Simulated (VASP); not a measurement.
# Geometry relaxation of Ga$_{4}$AsN$_{3}$ (part 4 of 5)

Continued. System: Ga$_{4}$AsN$_{3}$ (Cm, 8 atoms in the cell). Method: Kohn-Sham DFT of a periodic cell, LDA, VASP PAW LDA potentials, recommended, no spin polarisation (VASP 6.6.1); cutoff 300 eV, 4×4×3 k-mesh, Gaussian smearing of 0.02 eV. 

Geometry of the input (Å; fractional positions):
```
0.0000  -2.4089  -2.4089
2.4089  4.8178  -2.4089
4.8178  -2.4089  2.4089
Ga 0.7500  0.5000  0.2500
Ga 0.5000  -0.0000  0.5000
Ga 0.2500  0.5000  0.7500
Ga 0.0000  0.0000  0.0000
N  0.9375  0.8750  0.3125
N  0.6875  0.3750  0.5625
N  0.4375  0.8750  0.8125
As 0.1875  0.3750  0.0625
```

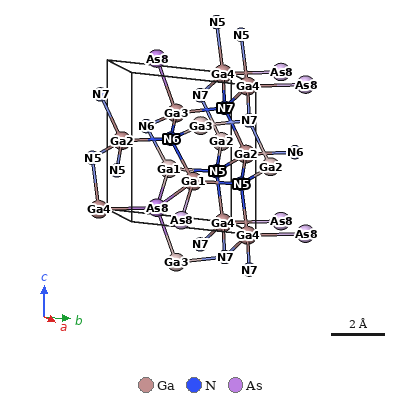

Fig. 1: The geometry at step 10, counting from 0 (ball-and-stick view of the cell of the calculation, seen slightly off an axis; neighbours outside the cell are drawn fainter; atoms are numbered from 1 in the order of the input).

Parts of OUTCAR, continued
```
 k-point     4 :       0.0000    0.2500    0.0000
  band No.  band energies     occupation
      1     -10.4789      2.00000
      2      -9.9998      2.00000
      3      -9.7706      2.00000
      4      -8.6179      2.00000
      5      -8.5212      2.00000
      6      -8.5143      2.00000
      7      -8.4641      2.00000
      8      -8.4415      2.00000
      9      -8.4024      2.00000
     10      -8.3932      2.00000
     11      -8.3673      2.00000
     12      -8.3268      2.00000
     13      -8.3210      2.00000
     14      -8.2815      2.00000
     15      -8.2239      2.00000
     16      -8.2238      2.00000
     17      -8.1717      2.00000
     18      -8.1600      2.00000
     19      -8.1159      2.00000
     20      -8.0761      2.00000
     21      -8.0350      2.00000
     22      -7.2155      2.00000
     23      -6.7018      2.00000
     24      -5.0388      2.00000
     25      -1.5734      2.00000
     26      -0.9769      2.00000
     27      -0.5221      2.00000
     28       1.9745      2.00000
     29       2.5022      2.00000
     30       3.3915      2.00000
     31       3.5867      2.00000
     32       4.0317      2.00000
     33       4.1733      2.00000
     34       4.3370      2.00000
     35       6.0707      2.00000
     36       7.6752      1.17922
     37       7.8421      0.00000
     38       8.2845      0.00000
     39       9.3450      0.00000
     40      11.0366      0.00000
     41      11.9026      0.00000
     42      12.5090      0.00000
     43      13.0826      0.00000

 k-point     5 :       0.2500    0.2500    0.0000
  band No.  band energies     occupation
      1     -10.1574      2.00000
      2      -9.9380      2.00000
      3      -9.7543      2.00000
      4      -8.6352      2.00000
      5      -8.4922      2.00000
      6      -8.4766      2.00000
      7      -8.4469      2.00000
      8      -8.4211      2.00000
      9      -8.3850      2.00000
     10      -8.3638      2.00000
     11      -8.3303      2.00000
     12      -8.3082      2.00000
     13      -8.2850      2.00000
     14      -8.2616      2.00000
     15      -8.2121      2.00000
     16      -8.1791      2.00000
     17      -8.1723      2.00000
     18      -8.1194      2.00000
     19      -8.1040      2.00000
     20      -8.0705      2.00000
     21      -7.8310      2.00000
     22      -7.1682      2.00000
     23      -6.4642      2.00000
     24      -4.6103      2.00000
     25      -1.2791      2.00000
     26      -0.7037      2.00000
     27       0.1594      2.00000
     28       0.9241      2.00000
     29       1.4899      2.00000
     30       1.9831      2.00000
     31       2.6103      2.00000
     32       3.1322      2.00000
     33       3.4972      2.00000
     34       4.3167      2.00000
     35       4.6655      2.00000
     36       5.1715      2.00000
     37       9.1930      0.00000
     38       9.6417      0.00000
     39      10.3523      0.00000
     40      11.2860      0.00000
     41      11.6539      0.00000
     42      11.8146      0.00000
     43      12.4427      0.00000

 [... the levels of 11 k-points are left out ...]

 k-point    17 :       0.0000   -0.2500    0.3333
  band No.  band energies     occupation
      1     -10.3949      2.00000
      2      -9.9520      2.00000
      3      -9.8191      2.00000
      4      -8.6203      2.00000
      5      -8.5117      2.00000
      6      -8.4804      2.00000
      7      -8.4579      2.00000
      8      -8.4160      2.00000
      9      -8.3924      2.00000
     10      -8.3903      2.00000
     11      -8.3651      2.00000
     12      -8.3350      2.00000
     13      -8.2954      2.00000
     14      -8.2557      2.00000
     15      -8.2419      2.00000
     16      -8.1890      2.00000
     17      -8.1776      2.00000
     18      -8.1667      2.00000
     19      -8.1348      2.00000
     20      -8.0775      2.00000
     21      -8.0429      2.00000
     22      -7.2630      2.00000
     23      -6.9694      2.00000
     24      -5.4829      2.00000
     25      -1.1825      2.00000
     26      -0.7069      2.00000
     27       1.0734      2.00000
     28       2.0880      2.00000
     29       2.4509      2.00000
     30       2.8165      2.00000
     31       2.9188      2.00000
     32       3.4218      2.00000
     33       4.1581      2.00000
     34       4.1858      2.00000
     35       5.1041      2.00000
     36       7.4833      2.00000
     37       8.3582      0.00000
     38       9.1354      0.00000
     39      10.1682      0.00000
     40      10.9564      0.00000
     41      11.4148      0.00000
     42      12.2225      0.00000
     43      12.8711      0.00000

------------------------ aborting loop because EDIFF is reached ----------------------------------------

  FORCE on cell =-STRESS in cart. coord.  units (eV):
  Direction    XX          YY          ZZ          XY          YZ          ZX
  --------------------------------------------------------------------------------------
  -------------------------------------------------------------------------------------
  Total       -0.0193938     -0.0217216     -0.0217216      0.0006837     -0.0055617     -0.0006837
  in kB       -0.3069519     -0.3437942     -0.3437942      0.0108205     -0.0880274     -0.0108213
  external PRESSURE =      -0.3315134 kB  Pullay stress =       0.0000000 kB

 VOLUME and BASIS-vectors are now :
 -----------------------------------------------------------------------------
  energy-cutoff  :      300.00
  volume of cell :      101.23
      direct lattice vectors                 reciprocal lattice vectors
    -0.000000000 -2.323281273 -2.323281273     0.053805548 -0.161846987 -0.268578727
     2.322557184  4.675436419 -2.352155146     0.107611095  0.106731740 -0.106731740
     4.650447014 -2.344380858  2.344380858     0.161289243 -0.053304676  0.053304676

 POSITION                                       TOTAL-FORCE (eV/Angst)
 -----------------------------------------------------------------------------------
      2.65621      0.03954     -2.36282         0.000228     -0.000353      0.000353
      2.38396     -2.27721     -0.04607         0.000205      0.000322     -0.000322
      4.48678      0.10968     -0.10968        -0.000593     -0.000860      0.000860
      6.77988     -0.18666     -2.13662        -0.000279      0.000170     -0.000170
      3.60676      1.20640     -3.52969        -0.001173      0.001784     -0.001784
      3.49707     -1.15871     -1.16457         0.001384     -0.001110      0.001110
      5.69056      1.16648     -1.16648        -0.001626      0.000696     -0.000696
      1.11468      1.14073     -1.14073         0.001854     -0.000649      0.000649
 -----------------------------------------------------------------------------------
    total drift:                               -0.000630     -0.000101      0.000337

  FREE ENERGIE OF THE ION-ELECTRON SYSTEM (eV)
  ---------------------------------------------------
  free  energy   TOTEN  =       -49.9142014399 eV

  energy  without entropy=      -49.9134027143  energy(sigma->0) =      -49.91380208

 reached required accuracy - stopping structural energy minimisation
```

CONTCAR
```
Ga4AsN3
   1.00000000000000
    -0.0000000000000000   -2.3232812725136034   -2.3232812725136034
     2.3225571841347867    4.6754364188189053   -2.3521551463053032
     4.6504470135911902   -2.3443808580512555    2.3443808580512555
  Ga              N               As
     4     3     1
Direct
     0.7711230768457594    0.5422461536915190    0.3003609381572962
     0.5092039370394487    0.0184078740788971    0.5034377336804413
     0.2531201001656685    0.5062402003313371    0.7119773898967248
     0.9688564474768426    0.9377128949536844    0.9895790293683153
     0.9468095561747515    0.8936191123495032    0.3292765535465613
     0.6884743563532170    0.3769487127064340    0.5637268898589650
     0.4306842151533979    0.8613684303067959    0.7934679028195940
     0.1817283107909144    0.3634566215818289    0.0581735626721019

  0.00000000E+00  0.00000000E+00  0.00000000E+00
  0.00000000E+00  0.00000000E+00  0.00000000E+00
  0.00000000E+00  0.00000000E+00  0.00000000E+00
  0.00000000E+00  0.00000000E+00  0.00000000E+00
  0.00000000E+00  0.00000000E+00  0.00000000E+00
  0.00000000E+00  0.00000000E+00  0.00000000E+00
  0.00000000E+00  0.00000000E+00  0.00000000E+00
  0.00000000E+00  0.00000000E+00  0.00000000E+00
```

Trajectory as extended XYZ (Å, eV, eV/Å), 23 of the 28 frames kept, from step=0 to step=27
```
8
Lattice="0.0000 -2.4089 -2.4089 2.4089 4.8178 -2.4089 4.8178 -2.4089 2.4089" Properties=species:S:1:pos:R:3:forces:R:3 step=0 energy=-46.66122
Ga    2.4089    0.0000   -2.4089    7.1245  -0.0552   0.0552
Ga    2.4089   -2.4089    0.0000    0.0202  -0.0062   0.0062
Ga    4.8178    0.0000    0.0000   -3.6470   3.6468  -3.6468
Ga    0.0000    0.0000    0.0000   -3.6205  -3.5947   3.5947
N     3.6133    1.2044   -3.6133    0.1696  -0.0460   0.0460
N     3.6133   -1.2044   -1.2044   -0.0304   0.0974  -0.0974
N     6.0222    1.2044   -1.2044   -0.3182  -0.0576   0.0576
As    1.2044    1.2044   -1.2044    0.3018   0.0156  -0.0156
8
Lattice="0.0000 -2.3269 -2.3269 2.2970 4.6180 -2.2911 4.5971 -2.3041 2.3041" Properties=species:S:1:pos:R:3:forces:R:3 step=1 energy=-49.48077
Ga    2.6257   -0.0148   -2.3121   -0.8427   0.0592  -0.0592
Ga    2.2995   -2.3158   -0.0111    0.4340   0.7327  -0.7327
Ga    4.4284    0.1674   -0.1674    0.2147  -0.9990   0.9990
Ga    6.7275   -0.1788   -2.1481    0.3343   0.1495  -0.1495
N     3.4543    1.1371   -3.4640    2.1052   0.5549  -0.5549
N     3.4459   -1.1596   -1.1673    0.5713  -0.9045   0.9045
N     5.7304    1.1480   -1.1480   -1.2872   0.3416  -0.3416
As    1.1626    1.1522   -1.1522   -1.5295   0.0656  -0.0656
8
Lattice="0.0000 -2.3407 -2.3407 2.3158 4.6517 -2.3110 4.6343 -2.3218 2.3218" Properties=species:S:1:pos:R:3:forces:R:3 step=2 energy=-49.60287
Ga    2.5887   -0.0123   -2.3284    0.6290  -0.0203   0.0203
Ga    2.3179   -2.3315   -0.0092    0.3230   0.5674  -0.5674
Ga    4.4943    0.1390   -0.1390   -0.2393  -0.2874   0.2874
Ga    6.8119   -0.1484   -2.1923   -0.1595  -0.3169   0.3169
N     3.4811    1.1485   -3.4892    1.6739   0.2719  -0.2719
N     3.4741   -1.1671   -1.1736    0.3685  -0.4745   0.4745
N     5.7796    1.1575   -1.1575   -1.2569   0.2070  -0.2070
As    1.1696    1.1610   -1.1610   -1.3387   0.0529  -0.0529
8
Lattice="0.0000 -2.3482 -2.3482 2.3319 4.6952 -2.3470 4.6866 -2.3550 2.3550" Properties=species:S:1:pos:R:3:forces:R:3 step=4 energy=-49.82590
Ga    2.6608   -0.0059   -2.3423   -0.3451   0.1108  -0.1108
Ga    2.3586   -2.3264   -0.0218    0.3944   0.2845  -0.2845
Ga    4.5188    0.1332   -0.1332    0.0140  -0.1328   0.1328
Ga    6.8618   -0.1715   -2.1767   -0.1388  -0.1711   0.1711
N     3.5869    1.1811   -3.5293    0.4140   0.0297  -0.0297
N     3.5260   -1.1956   -1.1525   -0.0657   0.0675  -0.0675
N     5.7788    1.1745   -1.1745   -0.6210  -0.0734   0.0734
As    1.1199    1.1763   -1.1763    0.3482  -0.1151   0.1151
8
Lattice="0.0000 -2.3102 -2.3102 2.2986 4.6530 -2.3428 4.6463 -2.3483 2.3483" Properties=species:S:1:pos:R:3:forces:R:3 step=5 energy=-49.87241
Ga    2.6340    0.0074   -2.3176    0.1740   0.1901  -0.1901
Ga    2.3618   -2.2812   -0.0290    0.2102  -0.0434   0.0434
Ga    4.4656    0.1190   -0.1190    0.0271  -0.0976   0.0976
Ga    6.7772   -0.1853   -2.1249   -0.1468  -0.1270   0.1270
N     3.5928    1.1878   -3.4980   -0.3811  -0.0023   0.0023
N     3.4942   -1.1867   -1.1236   -0.1653   0.2904  -0.2904
N     5.6668    1.1600   -1.1600    0.1547  -0.0324   0.0324
As    1.0981    1.1637   -1.1637    0.1272  -0.1777   0.1777
8
Lattice="0.0000 -2.3219 -2.3219 2.3088 4.6660 -2.3441 4.6587 -2.3504 2.3504" Properties=species:S:1:pos:R:3:forces:R:3 step=6 energy=-49.88433
Ga    2.6422    0.0033   -2.3252    0.0035   0.1651  -0.1651
Ga    2.3608   -2.2951   -0.0268    0.2752   0.0723  -0.0723
Ga    4.4820    0.1234   -0.1234    0.0187  -0.1077   0.1077
Ga    6.8032   -0.1810   -2.1408   -0.1440  -0.1406   0.1406
N     3.5910    1.1857   -3.5076   -0.1196   0.0089  -0.0089
N     3.5039   -1.1894   -1.1325   -0.1409   0.2093  -0.2093
N     5.7013    1.1644   -1.1644   -0.0955  -0.0502   0.0502
As    1.1048    1.1676   -1.1676    0.2027  -0.1571   0.1571
8
Lattice="0.0000 -2.3248 -2.3248 2.3144 4.6705 -2.3457 4.6587 -2.3487 2.3487" Properties=species:S:1:pos:R:3:forces:R:3 step=7 energy=-49.90080
Ga    2.6457    0.0117   -2.3365    0.0297   0.1555  -0.1555
Ga    2.3757   -2.2898   -0.0350    0.0367   0.0170  -0.0170
Ga    4.4847    0.1206   -0.1206    0.0178  -0.1152   0.1152
Ga    6.8006   -0.1862   -2.1386   -0.0687  -0.0297   0.0297
N     3.5967    1.1886   -3.5135   -0.0173   0.0275  -0.0275
N     3.5003   -1.1804   -1.1444   -0.0022   0.1293  -0.1293
N     5.6957    1.1662   -1.1662    0.0242  -0.0422   0.0422
As    1.1148    1.1615   -1.1615   -0.0202  -0.1422   0.1422
8
Lattice="0.0000 -2.3278 -2.3278 2.3192 4.6720 -2.3442 4.6534 -2.3438 2.3438" Properties=species:S:1:pos:R:3:forces:R:3 step=9 energy=-49.91198
Ga    2.6502    0.0291   -2.3569   -0.0286   0.0095  -0.0095
Ga    2.3849   -2.2825   -0.0453   -0.0497   0.0073  -0.0073
Ga    4.4839    0.1110   -0.1110    0.0140  -0.0090   0.0090
Ga    6.7889   -0.1908   -2.1370   -0.0774  -0.0012   0.0012
N     3.6032    1.1925   -3.5203    0.0592   0.0831  -0.0831
N     3.4972   -1.1650   -1.1628    0.0103  -0.0036   0.0036
N     5.6883    1.1656   -1.1656    0.0793  -0.0445   0.0445
As    1.1165    1.1459   -1.1459   -0.0071  -0.0415   0.0415
8
Lattice="-0.0000 -2.3280 -2.3280 2.3193 4.6716 -2.3436 4.6521 -2.3429 2.3429" Properties=species:S:1:pos:R:3:forces:R:3 step=10 energy=-49.91230
Ga    2.6506    0.0316   -2.3596   -0.0491  -0.0249   0.0249
Ga    2.3843   -2.2818   -0.0462   -0.0288   0.0144  -0.0144
Ga    4.4832    0.1093   -0.1093    0.0134   0.0168  -0.0168
Ga    6.7867   -0.1909   -2.1371   -0.0918  -0.0134   0.0134
N     3.6037    1.1928   -3.5208    0.0601   0.0931  -0.0931
N     3.4972   -1.1631   -1.1649   -0.0114  -0.0178   0.0178
N     5.6876    1.1651   -1.1651    0.0706  -0.0470   0.0470
As    1.1151    1.1434   -1.1434    0.0371  -0.0211   0.0211
8
Lattice="0.0000 -2.3243 -2.3243 2.3223 4.6777 -2.3535 4.6484 -2.3451 2.3451" Properties=species:S:1:pos:R:3:forces:R:3 step=11 energy=-49.91335
Ga    2.6495    0.0396   -2.3639    0.1230   0.0181  -0.0181
Ga    2.3810   -2.2796   -0.0447    0.0527   0.0171  -0.0171
Ga    4.4830    0.1099   -0.1099    0.0417   0.0172  -0.0172
Ga    6.7796   -0.1848   -2.1395   -0.0007  -0.0124   0.0124
N     3.6094    1.2070   -3.5312   -0.0742  -0.0246   0.0246
N     3.4965   -1.1579   -1.1663   -0.0412  -0.0178   0.0178
N     5.6912    1.1670   -1.1670   -0.0299  -0.0088   0.0088
As    1.1161    1.1419   -1.1419   -0.0714   0.0111  -0.0111
8
Lattice="-0.0000 -2.3254 -2.3254 2.3214 4.6758 -2.3504 4.6496 -2.3444 2.3444" Properties=species:S:1:pos:R:3:forces:R:3 step=12 energy=-49.91364
Ga    2.6498    0.0371   -2.3625    0.0695   0.0087  -0.0087
Ga    2.3821   -2.2803   -0.0452    0.0261   0.0181  -0.0181
Ga    4.4831    0.1097   -0.1097    0.0347   0.0138  -0.0138
Ga    6.7818   -0.1867   -2.1387   -0.0349  -0.0141   0.0141
N     3.6076    1.2025   -3.5280   -0.0312   0.0118  -0.0118
N     3.4967   -1.1596   -1.1659   -0.0308  -0.0179   0.0179
N     5.6901    1.1664   -1.1664    0.0032  -0.0212   0.0212
As    1.1158    1.1424   -1.1424   -0.0367   0.0008  -0.0008
8
Lattice="-0.0000 -2.3247 -2.3247 2.3216 4.6750 -2.3503 4.6493 -2.3439 2.3439" Properties=species:S:1:pos:R:3:forces:R:3 step=14 energy=-49.91403
Ga    2.6528    0.0383   -2.3631    0.0350   0.0035  -0.0035
Ga    2.3828   -2.2785   -0.0462    0.0136   0.0019  -0.0019
Ga    4.4848    0.1101   -0.1101   -0.0156  -0.0039   0.0039
Ga    6.7786   -0.1872   -2.1376   -0.0003  -0.0142   0.0142
N     3.6072    1.2046   -3.5293   -0.0222  -0.0056   0.0056
N     3.4952   -1.1596   -1.1652    0.0129   0.0030  -0.0030
N     5.6911    1.1647   -1.1647   -0.0181   0.0180  -0.0180
As    1.1141    1.1413   -1.1413   -0.0054  -0.0028   0.0028
8
Lattice="-0.0000 -2.3233 -2.3233 2.3226 4.6750 -2.3517 4.6496 -2.3438 2.3438" Properties=species:S:1:pos:R:3:forces:R:3 step=15 energy=-49.91415
Ga    2.6558    0.0398   -2.3632   -0.0159  -0.0052   0.0052
Ga    2.3839   -2.2774   -0.0459   -0.0020   0.0006  -0.0006
Ga    4.4852    0.1104   -0.1104    0.0072  -0.0018   0.0018
Ga    6.7791   -0.1867   -2.1367    0.0115   0.0020  -0.0020
N     3.6070    1.2061   -3.5294    0.0043   0.0023  -0.0023
N     3.4961   -1.1586   -1.1648    0.0043   0.0008  -0.0008
N     5.6916    1.1658   -1.1658   -0.0223   0.0079  -0.0079
As    1.1138    1.1412   -1.1412    0.0129  -0.0065   0.0065
8
Lattice="-0.0000 -2.3235 -2.3235 2.3225 4.6750 -2.3516 4.6496 -2.3438 2.3438" Properties=species:S:1:pos:R:3:forces:R:3 step=16 energy=-49.91415
Ga    2.6555    0.0397   -2.3631   -0.0029  -0.0026   0.0026
Ga    2.3838   -2.2775   -0.0459    0.0036   0.0028  -0.0028
Ga    4.4851    0.1103   -0.1103    0.0022  -0.0028   0.0028
Ga    6.7791   -0.1867   -2.1367    0.0069  -0.0029   0.0029
N     3.6070    1.2059   -3.5294    0.0000   0.0014  -0.0014
N     3.4960   -1.1586   -1.1648    0.0038   0.0010  -0.0010
N     5.6915    1.1657   -1.1657   -0.0235   0.0092  -0.0092
As    1.1139    1.1412   -1.1412    0.0098  -0.0061   0.0061
8
Lattice="-0.0000 -2.3234 -2.3234 2.3225 4.6750 -2.3517 4.6496 -2.3438 2.3438" Properties=species:S:1:pos:R:3:forces:R:3 step=17 energy=-49.91415
Ga    2.6557    0.0398   -2.3632   -0.0136  -0.0048   0.0048
Ga    2.3838   -2.2774   -0.0459   -0.0016   0.0005  -0.0005
Ga    4.4852    0.1103   -0.1103    0.0056  -0.0019   0.0019
Ga    6.7791   -0.1867   -2.1367    0.0106   0.0015  -0.0015
N     3.6070    1.2060   -3.5294    0.0041   0.0019  -0.0019
N     3.4960   -1.1586   -1.1648    0.0043   0.0011  -0.0011
N     5.6915    1.1658   -1.1658   -0.0214   0.0081  -0.0081
As    1.1138    1.1412   -1.1412    0.0120  -0.0062   0.0062
8
Lattice="-0.0000 -2.3227 -2.3227 2.3233 4.6764 -2.3536 4.6509 -2.3449 2.3449" Properties=species:S:1:pos:R:3:forces:R:3 step=18 energy=-49.91416
Ga    2.6566    0.0406   -2.3633    0.0049  -0.0007   0.0007
Ga    2.3847   -2.2775   -0.0452   -0.0017   0.0027  -0.0027
Ga    4.4867    0.1103   -0.1103    0.0171  -0.0032   0.0032
Ga    6.7814   -0.1861   -2.1367   -0.0001   0.0062  -0.0062
N     3.6079    1.2076   -3.5303   -0.0034  -0.0034   0.0034
N     3.4974   -1.1582   -1.1645   -0.0052  -0.0002   0.0002
N     5.6920    1.1669   -1.1669   -0.0077  -0.0017   0.0017
As    1.1146    1.1413   -1.1413   -0.0040   0.0004  -0.0004
```

(Continued in part 5 of 5.)

Timing: the LDA cell relaxation behind this (8 atoms in its input) took 4.7 min of wall time on 2 MPI ranks of Intel Xeon Platinum 8259CL (Skylake/Cascade Lake). The command was `mpirun -np 2 vasp_std > vasp.out`. The host was shared with other jobs.

A closer look at the VASP input:

There is a fault in the input of the VASP run above. ENCUT = 300 eV lies below the default cutoff (ENMAX) of the N potential. An incomplete basis shows most in the stress, where it acts as a false pressure (Pulay stress), and so also in a relaxed cell. The usual choice for stresses is about 1.3 times the largest ENMAX.

The run was repeated with this line in the INCAR, all else as before:

```
ENCUT = 520
```

|  | first run | second run |
| --- | --- | --- |
| relaxed volume per atom (Å³) | 12.65 | 13.42 |
| relaxed length of the first cell vector (Å) | 3.286 | 3.358 |
| relaxed length of the second cell vector (Å) | 5.726 | 5.823 |
| relaxed length of the third cell vector (Å) | 5.711 | 5.829 |

With the change the relaxed volume per atom grows by 0.77 Å³ (6.1 %). As far as this setting goes, the second run's values are the better ones. The other settings and the input cell are as before, and weren't tested. The table's cell vectors are those of the input file, which needn't be the axes named or drawn above.

Both runs used VASP 6.6.1, the later one in a build with local bug fixes that don't change this comparison. The second took 19 min on one core of an Intel Xeon Platinum 8375C, on a shared host.
